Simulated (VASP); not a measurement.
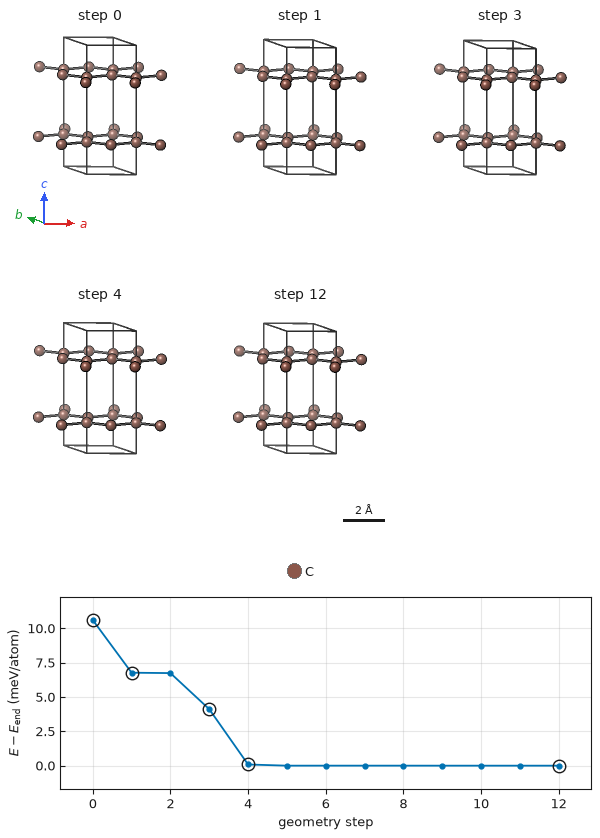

Frames of a relaxation of solid C (set up in P6_3/mmc), marked on the history of the run. Style: ball-and-stick. Shown: the cell of the calculation, slightly off an axis.

The run lets cell and atoms move.

All numbers below come from Kohn-Sham DFT of a periodic cell, PBE with D3(BJ), VASP PAW PBE potentials, recommended in VASP 6.6.1.

Input file:
```
SYSTEM = C
ALGO = Normal ; EDIFF = 1E-7
EDIFFG = -0.002 ; ENCUT = 350
GGA = PE ; IBRION = 2
ISIF = 3 ; ISMEAR = 0
IVDW = 12 ; LASPH = .True.
LCHARG = .False. ; LREAL = .False.
LWAVE = .False. ; NELM = 80
NSW = 80 ; PREC = Accurate
SIGMA = 0.02
```

Launched with:
```bash
cat potpaw_PBE.64/C/POTCAR > POTCAR
mpirun -np 1 vasp_std > vasp.out
```

Q: What happens along the run?

A: After 12 geometry steps the energy has fallen by 10.6 meV per atom. All forces vanish by symmetry, so only the cell relaxes. The pressure goes from −3.98 to −0.03 GPa. The atoms keep their places relative to the cell (all moves are under 0.005 Å). Cell: a = b 2.460 → 2.457 Å (−0.1 %), c 6.534 → 6.175 Å (−5.5 %). Volume −5.7 %. The space group stays P6_3/mmc (No. 194). It ran on 1 thread of Intel(R) Xeon(R) Platinum 8488C (Sapphire Rapids) (shared host). From step 0 to 1: volume −3.1 %, energy −3.8 meV per atom. From step 1 to 3: volume −0.4 %, energy −2.7 meV per atom. From step 3 to 4: volume −2.0 %, energy −4.0 meV per atom. From step 4 to 12: volume −0.3 %, energy −0.1 meV per atom.

```tsv
step	E − E(0), meV/atom	pressure, GPa	volume, Å³/atom
0	0.00	-3.98	8.559
1	-3.84	3.50	8.298
2	-3.87	2.86	8.319
3	-6.49	2.24	8.263
4	-10.52	0.39	8.096
5	-10.61	0.08	8.066
6	-10.61	0.13	8.071
7	-10.61	-0.03	8.077
8	-10.61	0.05	8.074
9	-10.61	-0.01	8.074
10	-10.61	-0.07	8.074
11	-10.61	-0.04	8.072
12	-10.61	-0.03	8.071
```

Cost: the PBE+D3(BJ) cell relaxation behind this (4 atoms in its input) took 88 s of wall time on one MPI rank of Intel Xeon Platinum 8488C (Sapphire Rapids). The machine was shared with other jobs, which can slow a run.

Checking the settings:

A setting needs another look in the VASP run above. ENCUT = 350 eV lies below the default cutoff (ENMAX) of the C potential. An incomplete basis shows most in the stress, where it acts as a false pressure (Pulay stress), and so also in a relaxed cell. The usual choice for stresses is about 1.3 times the largest ENMAX.

The run was repeated with this line in the INCAR, all else as before:

```
ENCUT = 520
```

|  | first run | second run |
| --- | --- | --- |
| relaxed volume per atom (Å³) | 8.07 | 8.84 |
| relaxed length of the first cell vector (Å) | 2.457 | 2.466 |
| relaxed length of the third cell vector (Å) | 6.175 | 6.712 |

With the change the relaxed volume per atom grows by 0.77 Å³ (9.5 %). As far as this setting goes, the second run's values are the better ones. The other settings and the input cell are as before, and weren't tested.

Both runs used VASP 6.6.1, the later one in a build with local bug fixes that don't change this comparison. The second took 60 s on one core of an Intel Xeon Platinum 8259CL, on a shared host.
